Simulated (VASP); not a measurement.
**Run report: Cr, geometry relaxation (part 3 of 4)**

Cr (slab, 12 atoms in the cell); Kohn-Sham DFT of a periodic cell, PBE, VASP PAW PBE potentials, recommended, no spin polarisation (VASP 6.6.1); cutoff 240 eV, 9×6×1 k-mesh, methfessel-paxton of 0.1 eV. 

Geometry of the input (Å; fractional positions):
```
3.8928  0.0000  0.0000
0.0000  5.5053  0.0000
0.0000  0.0000  24.5564
Cr 1.0000  0.7500  0.4152
Cr 0.5000  0.5000  0.4152
Cr 1.0000  0.2500  0.4152
Cr 0.5000  0.0000  0.4152
Cr 1.0000  0.5000  0.5000
Cr 0.5000  0.2500  0.5000
Cr 1.0000  0.0000  0.5000
Cr 0.5000  0.7500  0.5000
Cr 1.0000  0.2500  0.5848
Cr 0.5000  1.0000  0.5848
Cr 0.0000  0.7500  0.5848
Cr 0.5000  0.5000  0.5848
```

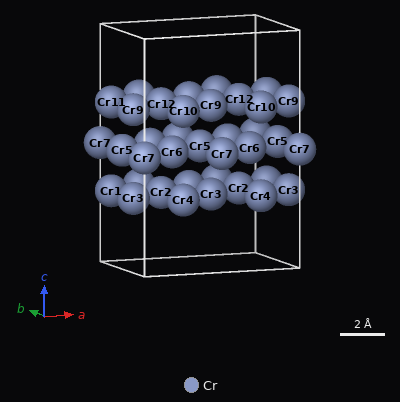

Fig. 1: The geometry at step 0, counting from 0 (spheres-only view of the 2 × 1 repeat of the cell, with the vacuum cut short, seen slightly off an axis; atoms are numbered from 1 in the order of the input).

**Parts of OUTCAR, continued**
```
 k-point     2 :       0.1111    0.0000    0.0000
  band No.  band energies     occupation
      1     -44.4497      2.00000
      2     -44.2407      2.00000
      3     -44.2211      2.00000
      4     -44.2211      2.00000
      5     -44.0837      2.00000
      6     -44.0410      2.00000
      7     -44.0358      2.00000
      8     -44.0350      2.00000
      9     -44.0350      2.00000
     10     -43.9404      2.00000
     11     -43.8655      2.00000
     12     -43.8655      2.00000
     13     -43.8201      2.00000
     14     -43.7722      2.00000
     15     -43.7722      2.00000
     16     -43.6965      2.00000
     17     -43.6965      2.00000
     18     -43.6686      2.00000
     19     -43.6329      2.00000
     20     -43.6292      2.00000
     21     -43.6255      2.00000
     22     -43.6102      2.00000
     23     -43.6102      2.00000
     24     -43.5382      2.00000
     25     -43.5382      2.00000
     26     -43.4825      2.00000
     27     -43.4613      2.00000
     28     -43.4613      2.00000
     29     -43.4230      2.00000
     30     -43.4059      2.00000
     31     -43.3995      2.00000
     32     -43.3995      2.00000
     33     -43.2582      2.00000
     34     -43.2324      2.00000
     35     -43.0938      2.00000
     36     -43.0878      2.00000
     37      -7.7815      2.00000
     38      -5.8553      2.00000
     39      -5.1355      2.00000
     40      -5.0789      2.00000
     41      -4.7898      2.00000
     42      -4.6548      2.00000
     43      -4.4452      2.00000
     44      -4.4452      2.00000
     45      -4.1230      2.00000
     46      -3.9612      2.00000
     47      -3.9612      2.00000
     48      -3.3236      2.00000
     49      -3.3236      2.00000
     50      -3.1151      2.00000
     51      -2.9818      2.00000
     52      -2.9400      2.00000
     53      -2.9400      2.00000
     54      -2.8183      2.00000
     55      -2.8183      2.00000
     56      -2.4589      2.00000
     57      -2.2477      2.00000
     58      -2.2143      2.00000
     59      -2.2143      2.00000
     60      -2.0515      2.00000
     61      -2.0257      2.00000
     62      -2.0257      2.00000
     63      -1.8659      2.00000
     64      -1.8405      2.00000
     65      -1.6011      2.00000
     66      -1.6011      2.00000
     67      -1.3717      2.00000
     68      -1.3717      2.00000
     69      -1.3231      2.00000
     70      -0.8979      2.04879
     71      -0.8903      2.05570
     72      -0.8903      2.05570
     73      -0.7847      1.66949
     74      -0.7339      0.88413
     75      -0.5776     -0.04325
     76      -0.0474     -0.00000
     77      -0.0474     -0.00000
     78      -0.0147     -0.00000
     79       0.0521     -0.00000
     80       0.0879     -0.00000
     81       0.2980     -0.00000
     82       0.2980     -0.00000
     83       0.3097     -0.00000
     84       0.5049     -0.00000

 k-point     3 :       0.2222    0.0000    0.0000
  band No.  band energies     occupation
      1     -44.3641      2.00000
      2     -44.3334      2.00000
      3     -44.3334      2.00000
      4     -44.2021      2.00000
      5     -44.0992      2.00000
      6     -44.0992      2.00000
      7     -44.0276      2.00000
      8     -43.9989      2.00000
      9     -43.9753      2.00000
     10     -43.9438      2.00000
     11     -43.9217      2.00000
     12     -43.9217      2.00000
     13     -43.7986      2.00000
     14     -43.7651      2.00000
     15     -43.7651      2.00000
     16     -43.7117      2.00000
     17     -43.7117      2.00000
     18     -43.6690      2.00000
     19     -43.6416      2.00000
     20     -43.6408      2.00000
     21     -43.6408      2.00000
     22     -43.6289      2.00000
     23     -43.5890      2.00000
     24     -43.5095      2.00000
     25     -43.5095      2.00000
     26     -43.5076      2.00000
     27     -43.4762      2.00000
     28     -43.4088      2.00000
     29     -43.3426      2.00000
     30     -43.3426      2.00000
     31     -43.2926      2.00000
     32     -43.2926      2.00000
     33     -43.2907      2.00000
     34     -43.2660      2.00000
     35     -43.1820      2.00000
     36     -43.1739      2.00000
     37      -7.3699      2.00000
     38      -5.4797      2.00000
     39      -4.9450      2.00000
     40      -4.7945      2.00000
     41      -4.6488      2.00000
     42      -4.6385      2.00000
     43      -4.6385      2.00000
     44      -4.5076      2.00000
     45      -4.3082      2.00000
     46      -4.3082      2.00000
     47      -3.8679      2.00000
     48      -3.5478      2.00000
     49      -3.5478      2.00000
     50      -3.0610      2.00000
     51      -3.0273      2.00000
     52      -3.0273      2.00000
     53      -2.9226      2.00000
     54      -2.9226      2.00000
     55      -2.6490      2.00000
     56      -2.5707      2.00000
     57      -2.5707      2.00000
     58      -2.3349      2.00000
     59      -2.0279      2.00000
     60      -1.9928      2.00000
     61      -1.9928      2.00000
     62      -1.9430      2.00000
     63      -1.7478      2.00000
     64      -1.5477      2.00000
     65      -1.4863      2.00000
     66      -1.1763      2.00000
     67      -1.0339      2.00027
     68      -1.0339      2.00027
     69      -1.0247      2.00045
     70      -0.9777      2.00406
     71      -0.9777      2.00406
     72      -0.9480      2.01255
     73      -0.6577      0.00499
     74      -0.3211     -0.00000
     75      -0.3211     -0.00000
     76      -0.2174     -0.00000
     77      -0.0997     -0.00000
     78      -0.0955     -0.00000
     79      -0.0440     -0.00000
     80       0.1864     -0.00000
     81       0.1864     -0.00000
     82       0.2001     -0.00000
     83       0.4057     -0.00000
     84       0.6688     -0.00000

 k-point     4 :       0.3333    0.0000    0.0000
  band No.  band energies     occupation
      1     -44.4168      2.00000
      2     -44.4168      2.00000
      3     -44.2255      2.00000
      4     -44.1737      2.00000
      5     -44.1542      2.00000
      6     -44.1542      2.00000
      7     -44.0220      2.00000
      8     -44.0135      2.00000
      9     -44.0135      2.00000
     10     -43.9446      2.00000
     11     -43.8514      2.00000
     12     -43.8394      2.00000
     13     -43.7956      2.00000
     14     -43.7319      2.00000
     15     -43.7128      2.00000
     16     -43.7128      2.00000
     17     -43.7057      2.00000
     18     -43.7057      2.00000
     19     -43.6626      2.00000
     20     -43.6626      2.00000
     21     -43.6584      2.00000
     22     -43.6351      2.00000
     23     -43.5752      2.00000
     24     -43.5221      2.00000
     25     -43.4765      2.00000
     26     -43.4623      2.00000
     27     -43.4623      2.00000
     28     -43.4173      2.00000
     29     -43.3559      2.00000
     30     -43.3308      2.00000
     31     -43.3184      2.00000
     32     -43.3151      2.00000
     33     -43.2273      2.00000
     34     -43.2273      2.00000
     35     -43.2016      2.00000
     36     -43.2016      2.00000
     37      -6.7413      2.00000
     38      -4.9620      2.00000
     39      -4.9502      2.00000
     40      -4.8330      2.00000
     41      -4.8330      2.00000
     42      -4.5976      2.00000
     43      -4.5976      2.00000
     44      -4.4488      2.00000
     45      -4.3396      2.00000
     46      -4.2525      2.00000
     47      -3.6994      2.00000
     48      -3.6994      2.00000
     49      -3.4906      2.00000
     50      -3.1374      2.00000
     51      -3.1374      2.00000
     52      -3.1170      2.00000
     53      -3.1170      2.00000
     54      -2.9011      2.00000
     55      -2.8480      2.00000
     56      -2.8480      2.00000
     57      -2.2493      2.00000
     58      -2.1410      2.00000
     59      -2.1151      2.00000
     60      -1.8326      2.00000
     61      -1.8326      2.00000
     62      -1.7855      2.00000
     63      -1.6177      2.00000
     64      -1.5864      2.00000
     65      -1.4312      2.00000
     66      -1.1494      2.00000
     67      -1.0890      2.00001
     68      -1.0437      2.00016
     69      -0.7432      1.04058
     70      -0.7432      1.04058
     71      -0.6052     -0.06652
     72      -0.5806     -0.04600
     73      -0.4547     -0.00040
     74      -0.3204     -0.00000
     75      -0.2804     -0.00000
     76      -0.2804     -0.00000
     77      -0.2495     -0.00000
     78      -0.2232     -0.00000
     79      -0.2184     -0.00000
     80       0.2580     -0.00000
     81       0.2959     -0.00000
     82       0.3075     -0.00000
     83       0.3075     -0.00000
     84       0.5176     -0.00000

 k-point     5 :       0.4444    0.0000    0.0000
  band No.  band energies     occupation
      1     -44.4659      2.00000
      2     -44.4659      2.00000
      3     -44.1966      2.00000
      4     -44.1966      2.00000
      5     -44.1215      2.00000
      6     -44.0740      2.00000
      7     -44.0599      2.00000
      8     -44.0599      2.00000
      9     -44.0591      2.00000
     10     -43.8875      2.00000
     11     -43.8779      2.00000
     12     -43.7935      2.00000
     13     -43.7011      2.00000
     14     -43.7006      2.00000
     15     -43.7006      2.00000
     16     -43.7006      2.00000
     17     -43.6934      2.00000
     18     -43.6934      2.00000
     19     -43.6907      2.00000
     20     -43.6880      2.00000
     21     -43.6880      2.00000
     22     -43.6722      2.00000
     23     -43.5290      2.00000
     24     -43.5115      2.00000
     25     -43.4944      2.00000
     26     -43.4555      2.00000
     27     -43.4335      2.00000
     28     -43.4246      2.00000
     29     -43.4213      2.00000
     30     -43.4196      2.00000
     31     -43.4196      2.00000
     32     -43.3799      2.00000
     33     -43.1609      2.00000
     34     -43.1609      2.00000
     35     -43.1327      2.00000
     36     -43.1327      2.00000
     37      -6.0026      2.00000
     38      -5.3371      2.00000
     39      -4.9485      2.00000
     40      -4.9485      2.00000
     41      -4.7556      2.00000
     42      -4.7556      2.00000
     43      -4.4708      2.00000
     44      -4.3164      2.00000
     45      -3.9879      2.00000
     46      -3.9828      2.00000
     47      -3.7732      2.00000
     48      -3.7732      2.00000
     49      -3.2739      2.00000
     50      -3.2739      2.00000
     51      -3.1602      2.00000
     52      -3.1602      2.00000
     53      -3.0681      2.00000
     54      -3.0012      2.00000
     55      -3.0012      2.00000
     56      -2.6676      2.00000
     57      -2.5995      2.00000
     58      -2.1958      2.00000
     59      -1.9026      2.00000
     60      -1.7117      2.00000
     61      -1.7117      2.00000
     62      -1.6582      2.00000
     63      -1.4384      2.00000
     64      -1.4249      2.00000
     65      -1.3441      2.00000
     66      -1.3071      2.00000
     67      -1.0242      2.00046
     68      -0.9511      2.01130
     69      -0.7599      1.31672
     70      -0.7467      1.10040
     71      -0.6040     -0.06575
     72      -0.6040     -0.06575
     73      -0.5989     -0.06216
     74      -0.4828     -0.00161
     75      -0.4469     -0.00026
     76      -0.4146     -0.00004
     77      -0.3812     -0.00000
     78      -0.2325     -0.00000
     79       0.0038     -0.00000
     80       0.1319     -0.00000
     81       0.1516     -0.00000
     82       0.2314     -0.00000
     83       0.2314     -0.00000
     84       0.4499     -0.00000

 [... the levels of 14 k-points are left out ...]

 k-point    20 :       0.4444    0.5000    0.0000
  band No.  band energies     occupation
      1     -44.3250      2.00000
      2     -44.3250      2.00000
      3     -44.2470      2.00000
      4     -44.2470      2.00000
      5     -44.1049      2.00000
      6     -44.1049      2.00000
      7     -44.1013      2.00000
      8     -44.1013      2.00000
      9     -43.9471      2.00000
     10     -43.9471      2.00000
     11     -43.8553      2.00000
     12     -43.8553      2.00000
     13     -43.8389      2.00000
     14     -43.8389      2.00000
     15     -43.7985      2.00000
     16     -43.7985      2.00000
     17     -43.7290      2.00000
     18     -43.7290      2.00000
     19     -43.6927      2.00000
     20     -43.6927      2.00000
     21     -43.5664      2.00000
     22     -43.5664      2.00000
     23     -43.5159      2.00000
     24     -43.5159      2.00000
     25     -43.5150      2.00000
     26     -43.5150      2.00000
     27     -43.4972      2.00000
     28     -43.4972      2.00000
     29     -43.3141      2.00000
     30     -43.3141      2.00000
     31     -43.3029      2.00000
     32     -43.3029      2.00000
     33     -43.2193      2.00000
     34     -43.2193      2.00000
     35     -43.2121      2.00000
     36     -43.2121      2.00000
     37      -5.2303      2.00000
     38      -5.2303      2.00000
     39      -4.6718      2.00000
     40      -4.6718      2.00000
     41      -4.4270      2.00000
     42      -4.4270      2.00000
     43      -4.3446      2.00000
     44      -4.3446      2.00000
     45      -3.2935      2.00000
     46      -3.2935      2.00000
     47      -3.2883      2.00000
     48      -3.2883      2.00000
     49      -2.9611      2.00000
     50      -2.9611      2.00000
     51      -2.8549      2.00000
     52      -2.8549      2.00000
     53      -2.8262      2.00000
     54      -2.8262      2.00000
     55      -2.6713      2.00000
     56      -2.6713      2.00000
     57      -2.5920      2.00000
     58      -2.5920      2.00000
     59      -2.5514      2.00000
     60      -2.5514      2.00000
     61      -2.4864      2.00000
     62      -2.4864      2.00000
     63      -2.3374      2.00000
     64      -2.3374      2.00000
     65      -1.8499      2.00000
     66      -1.8499      2.00000
     67      -1.8329      2.00000
     68      -1.8329      2.00000
     69      -1.8037      2.00000
     70      -1.8037      2.00000
     71      -1.6472      2.00000
     72      -1.6472      2.00000
     73      -0.0581     -0.00000
     74      -0.0581     -0.00000
     75      -0.0025     -0.00000
     76      -0.0025     -0.00000
     77       0.0275     -0.00000
     78       0.0275     -0.00000
     79       0.0886     -0.00000
     80       0.0886     -0.00000
     81       0.1846     -0.00000
     82       0.1846     -0.00000
     83       0.2605     -0.00000
     84       0.2605     -0.00000
 [bands above 84 left out]

------------------------ aborting loop because EDIFF is reached ----------------------------------------

 vacuum level on the upper side and lower side of the slab       (xc-potential included)        -0.349        -0.349

  FORCE on cell =-STRESS in cart. coord.  units (eV):
  Direction    XX          YY          ZZ          XY          YZ          ZX
  --------------------------------------------------------------------------------------
  Hartree103862.82536103745.67559************    -0.00000    -0.00000    -0.00000
  -------------------------------------------------------------------------------------
  Total      -39.0207107    -35.4024180    -40.9609158      0.0000000      0.0000000      0.0000000
  in kB     -118.7946418   -107.7791124   -124.7014014      0.0000000      0.0000000      0.0000000
  external PRESSURE =    -117.0917185 kB  Pullay stress =       0.0000000 kB

 VOLUME and BASIS-vectors are now :
 -----------------------------------------------------------------------------
  energy-cutoff  :      240.00
  volume of cell :      526.27
      direct lattice vectors                 reciprocal lattice vectors
     3.892820830  0.000000000  0.000000000     0.256883130  0.000000000  0.000000000
     0.000000000  5.505280000  0.000000000     0.000000000  0.181643804  0.000000000
     0.000000000  0.000000000 24.556421430     0.000000000  0.000000000  0.040722546

 POSITION                                       TOTAL-FORCE (eV/Angst)
 -----------------------------------------------------------------------------------
      3.89282      4.12896     10.25919         0.000000     -0.000000     -0.001699
      1.94641      2.75264     10.25919         0.000000      0.000000     -0.001699
      0.00000      1.37632     10.25919        -0.000000      0.000000     -0.001699
      1.94641      5.50528     10.25919        -0.000000      0.000000     -0.001699
      0.00000      2.75264     12.27821         0.000000     -0.000000      0.000000
      1.94641      1.37632     12.27821         0.000000      0.000000     -0.000000
      0.00000      0.00000     12.27821         0.000000      0.000000     -0.000000
      1.94641      4.12896     12.27821         0.000000      0.000000      0.000000
      3.89282      1.37632     14.29723        -0.000000      0.000000      0.001699
      1.94641      5.50528     14.29723        -0.000000     -0.000000      0.001699
      0.00000      4.12896     14.29723         0.000000     -0.000000      0.001699
      1.94641      2.75264     14.29723        -0.000000      0.000000      0.001699
 -----------------------------------------------------------------------------------
    total drift:                               -0.000000      0.000000      0.000000

  FREE ENERGIE OF THE ION-ELECTRON SYSTEM (eV)
  ---------------------------------------------------
  free  energy   TOTEN  =      -103.3459176046 eV

  energy  without entropy=     -103.3466102146  energy(sigma->0) =     -103.34614847

 reached required accuracy - stopping structural energy minimisation

 vacuum level on the upper side and lower side of the slab         3.936         3.936
```

**CONTCAR**
```
Cr
   1.00000000000000
     3.8928208299999998    0.0000000000000000    0.0000000000000000
     0.0000000000000000    5.5052800000000000    0.0000000000000000
     0.0000000000000000    0.0000000000000000   24.5564214300000003
  Cr
    12
Direct
     1.0000000000000000    0.7500000000000000    0.4177804233286058
     0.5000000000000000    0.5000000000000000    0.4177804233286058
     0.0000000000000000    0.2500000000000000    0.4177804233286058
     0.5000000000000000    1.0000000000000000    0.4177804233286058
     0.0000000000000000    0.5000000000000000    0.5000000000000000
     0.5000000000000000    0.2500000000000000    0.5000000000000000
     0.0000000000000000    0.0000000000000000    0.5000000000000000
     0.5000000000000000    0.7500000000000000    0.5000000000000000
     1.0000000000000000    0.2500000000000000    0.5822195766713942
     0.5000000000000000    1.0000000000000000    0.5822195766713942
     0.0000000000000000    0.7500000000000000    0.5822195766713942
     0.5000000000000000    0.5000000000000000    0.5822195766713942

  0.00000000E+00  0.00000000E+00  0.00000000E+00
  0.00000000E+00  0.00000000E+00  0.00000000E+00
  0.00000000E+00  0.00000000E+00  0.00000000E+00
  0.00000000E+00  0.00000000E+00  0.00000000E+00
  0.00000000E+00  0.00000000E+00  0.00000000E+00
  0.00000000E+00  0.00000000E+00  0.00000000E+00
  0.00000000E+00  0.00000000E+00  0.00000000E+00
  0.00000000E+00  0.00000000E+00  0.00000000E+00
  0.00000000E+00  0.00000000E+00  0.00000000E+00
  0.00000000E+00  0.00000000E+00  0.00000000E+00
  0.00000000E+00  0.00000000E+00  0.00000000E+00
  0.00000000E+00  0.00000000E+00  0.00000000E+00
```

**Trajectory as extended XYZ (Å, eV, eV/Å), 4 frames, from step=0 to step=3**
```
12
Lattice="3.8928 0.0000 0.0000 0.0000 5.5053 0.0000 0.0000 0.0000 24.5564" Properties=species:S:1:pos:R:3:forces:R:3 step=0 energy=-103.26338
Cr    0.0000    4.1290   10.1946    0.0000   0.0000   0.3092
Cr    1.9464    2.7526   10.1946    0.0000   0.0000   0.3092
Cr    0.0000    1.3763   10.1946    0.0000   0.0000   0.3092
Cr    1.9464    0.0000   10.1946    0.0000   0.0000   0.3092
Cr    0.0000    2.7526   12.2782    0.0000   0.0000   0.0000
Cr    1.9464    1.3763   12.2782    0.0000   0.0000   0.0000
Cr    0.0000    0.0000   12.2782    0.0000   0.0000   0.0000
Cr    1.9464    4.1290   12.2782    0.0000   0.0000   0.0000
Cr    0.0000    1.3763   14.3618    0.0000   0.0000  -0.3092
Cr    1.9464    0.0000   14.3618    0.0000   0.0000  -0.3092
Cr    0.0000    4.1290   14.3618    0.0000   0.0000  -0.3092
Cr    1.9464    2.7526   14.3618    0.0000   0.0000  -0.3092
```

(Continued in part 4 of 4.)

The PBE relaxation behind this (12 atoms in its input) took 3.9 min of wall time on 4 MPI ranks of Intel Xeon 6975P-C (Granite Rapids). The command was `mpirun -np 4 vasp_std > vasp.out`. The host was shared with other jobs, which can slow a run.

A second look at the settings:

A setting needs another look in the VASP run above. ENCUT = 240 eV lies below the default cutoff (ENMAX) of the Cr_pv potential. An incomplete basis shows most in the stress, where it acts as a false pressure (Pulay stress), and so also in a relaxed cell. The usual choice for stresses is about 1.3 times the largest ENMAX.

So the calculation was run again with this line in the INCAR, all else as before:

```
ENCUT = 350
```

|  | first run | second run |
| --- | --- | --- |
| pressure (GPa) | -11.71 | 0.55 |

With the change the pressure rises by 12.26 GPa. As far as this setting goes, the second run's values are the better ones. The other settings and the input cell are as before, and weren't tested.

Both runs used VASP 6.6.1, the later one in a build with local bug fixes that don't change this comparison. The second took 25 min on one core of an Intel Xeon 6975P-C, on a shared host.
